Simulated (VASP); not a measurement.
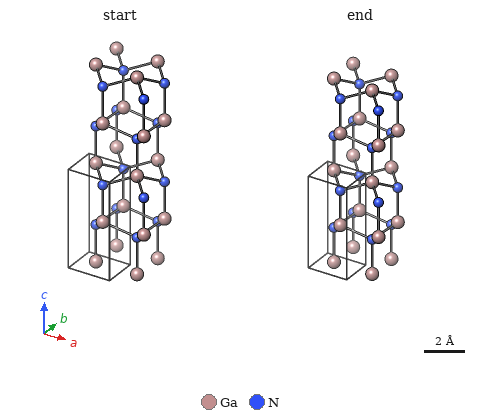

The structure of solid GaN (set up in P6_3mc) before (left) and after (right) a relaxation, at one scale.

The picture is a ball-and-stick view of the cell of the calculation, repeated 2 × 2 × 2 with one cell outlined, seen slightly off an axis.

The run lets cell and atoms move.

Theory: VASP 6.6.1, Kohn-Sham DFT of a periodic cell, PBE, VASP PAW PBE potentials, recommended.

The input:
```
SYSTEM = GaN
PREC = Accurate
ENCUT = 200
EDIFF = 1E-7
ISMEAR = 0
SIGMA = 0.02
LREAL = .FALSE.
LASPH = .TRUE.
NELM = 60
ALGO = Normal
ISIF = 3
LWAVE = .FALSE.
LCHARG = .FALSE.
GGA = PE
IBRION = 2
NSW = 80
EDIFFG = -0.002
KPAR = 4
```

Launched with:
```bash
cat potpaw_PBE.64/Ga_d/POTCAR potpaw_PBE.64/N/POTCAR > POTCAR
mpirun -np 4 vasp_std > vasp.out
```

**Describe what moved and what it gained.**

The atoms keep their places relative to the cell (all moves are under 0.005 Å). The volume changes by −19.5 %, with a = b 3.180 → 2.956 Å (−7.1 %), c 5.166 → 4.812 Å (−6.9 %). Near-neighbour distances that change, for instance: Ga–N 1.946 → 1.807 Å. The space group stays P6_3mc (No. 186). Over 17 geometry steps the energy falls by 864 meV per atom. Largest force component: 0.17 eV/Å at the start, 0.00061 eV/Å at the end. Pressure: −115.78 GPa at the start and 0.01 GPa at the end. At step 1 the optimiser overshot: the energy rose above the start, and later steps came back. The volume changes by over a tenth within one run on a fixed set of plane waves, so the end point should be relaxed again from the new cell.

Run time: the PBE cell relaxation behind this (4 atoms in its input) took 60 s of wall time on 4 MPI ranks of AMD EPYC 7R13 (Zen 3). The host was shared, so the time is rough.

Checking the settings:

A setting needs another look in the VASP run above. ENCUT = 200 eV lies below the default cutoff (ENMAX) of the N potential. An incomplete basis shows most in the stress, where it acts as a false pressure (Pulay stress), and so also in a relaxed cell. The usual choice for stresses is about 1.3 times the largest ENMAX.

The run was repeated with this line in the INCAR, all else as before:

```
ENCUT = 520
```

|  | first run | second run |
| --- | --- | --- |
| relaxed volume per atom (Å³) | 9.10 | 11.76 |
| relaxed length of the first cell vector (Å) | 2.956 | 3.219 |
| relaxed length of the third cell vector (Å) | 4.812 | 5.244 |
| gap on the k mesh (eV) | 2.96 | 1.71 |

With the change the relaxed volume per atom grows by 2.66 Å³ (29 %) and the gap falls by 1.25 eV. As far as this setting goes, the second run's values are the better ones. The other settings and the input cell are as before, and weren't tested.

Both runs used VASP 6.6.1, the later one in a build with local bug fixes that don't change this comparison. The second took 149 s on one core of an Intel Xeon 6975P-C, on a shared host.
